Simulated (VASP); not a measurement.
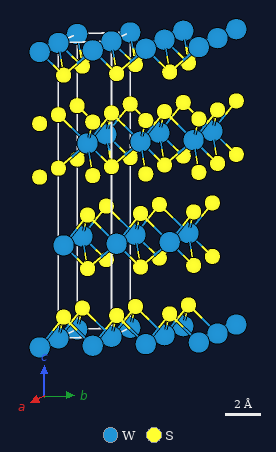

This is the input geometry for a relaxation of a crystal of WS$_{2}$ (set up in R3m). The picture is a ball-and-stick view of the conventional cell (3 times the calculation's cell), repeated 2 × 3 × 1 with one cell outlined, seen slightly off an axis. Lengths and directions refer to the drawn axes.

The run lets cell and atoms move.

All numbers below come from VASP, Kohn-Sham DFT of a periodic cell, PBEsol with D3(BJ), VASP PAW PBE potentials, recommended.

Input file:
```
SYSTEM = WS2
PREC = Accurate
ENCUT = 250
EDIFF = 1E-7
ISMEAR = 0
SIGMA = 0.02
LREAL = .FALSE.
LASPH = .TRUE.
NELM = 100
ALGO = Fast
ISIF = 3
LWAVE = .FALSE.
LCHARG = .FALSE.
GGA = PS
IVDW = 12
IBRION = 2
NSW = 80
EDIFFG = -0.002
```

Command:
```bash
cat potpaw_PBE.64/W_sv/POTCAR potpaw_PBE.64/S/POTCAR > POTCAR
mpirun -np 1 vasp_std > vasp.out
```

The structure:
```
W S
1.0
     1.55459    0.89754    5.78405
    -1.55459    0.89754    5.78405
     0.00000   -1.79508    5.78405
W S
1 2
Direct
  0.00063 0.00063 0.00063
  0.24345 0.24345 0.24345
  0.42462 0.42462 0.42462
```

Where does the relaxation end?

Answer. The largest moves relative to the cell, 0.009 Å, are those of S atoms. W stays in place. Cell: a = b 3.109 → 3.107 Å (−0.1 %), c 17.352 → 17.239 Å (−0.6 %). Volume −0.8 %. The space group stays R3m (No. 160). Over 12 geometry steps the energy falls by 1.0 meV per cell of the calculation. The largest force component goes from 0.0034 to 0.00074 eV/Å. The pressure goes from −0.63 to 0.00 GPa.

History of the run:

```
step  E − E(0), meV/atom  largest force component, eV/Å  pressure, GPa  volume, Å³/atom
   0                0.00                         0.0034          -0.63           16.141
   1                0.31                         0.1908           1.32           15.993
   2               -0.11                         0.0612           0.03           16.091
   3               -0.21                         0.0435           0.03           16.069
   4               -0.32                         0.0053           0.04           16.022
   5               -0.32                         0.0077           0.04           16.011
   6               -0.32                         0.0081          -0.06           16.019
   7               -0.33                         0.0040          -0.02           16.016
   8               -0.33                         0.0036          -0.01           16.016
   9               -0.33                         0.0057          -0.04           16.017
  10               -0.33                         0.0035          -0.02           16.016
  11               -0.33                         0.0100           0.07           16.009
  12               -0.33                         0.0007           0.00           16.014
```

The PBEsol+D3(BJ) cell relaxation behind this (3 atoms in its input) took 7.6 min of wall time on one MPI rank of Intel Xeon Platinum 8488C (Sapphire Rapids). The host was shared, so the time is rough.

Checking the settings:

A setting needs another look in the VASP run above. ENCUT = 250 eV lies below the default cutoff (ENMAX) of the S potential. An incomplete basis shows most in the stress, where it acts as a false pressure (Pulay stress), and so also in a relaxed cell. The usual choice for stresses is about 1.3 times the largest ENMAX.

So the calculation was run again with this line in the INCAR, and nothing else changed:

```
ENCUT = 340
```

|  | first run | second run |
| --- | --- | --- |
| relaxed volume per atom (Å³) | 16.01 | 16.38 |
| relaxed length of the first cell vector (Å) | 6.020 | 6.101 |
| gap on the k mesh (eV) | 0.62 | 0.70 |

With the change the relaxed volume per atom grows by 0.37 Å³ (2.3 %) and the gap rises by 0.08 eV. As far as this setting goes, the second run's values are the better ones. The other settings and the input cell are as before, and weren't tested. The table's cell vectors are those of the input file, which needn't be the axes named or drawn above.

Both runs used VASP 6.6.1, the later one in a build with local bug fixes that don't change this comparison. The second took 18 min on one core of an Intel Xeon Platinum 8259CL, on a shared host.
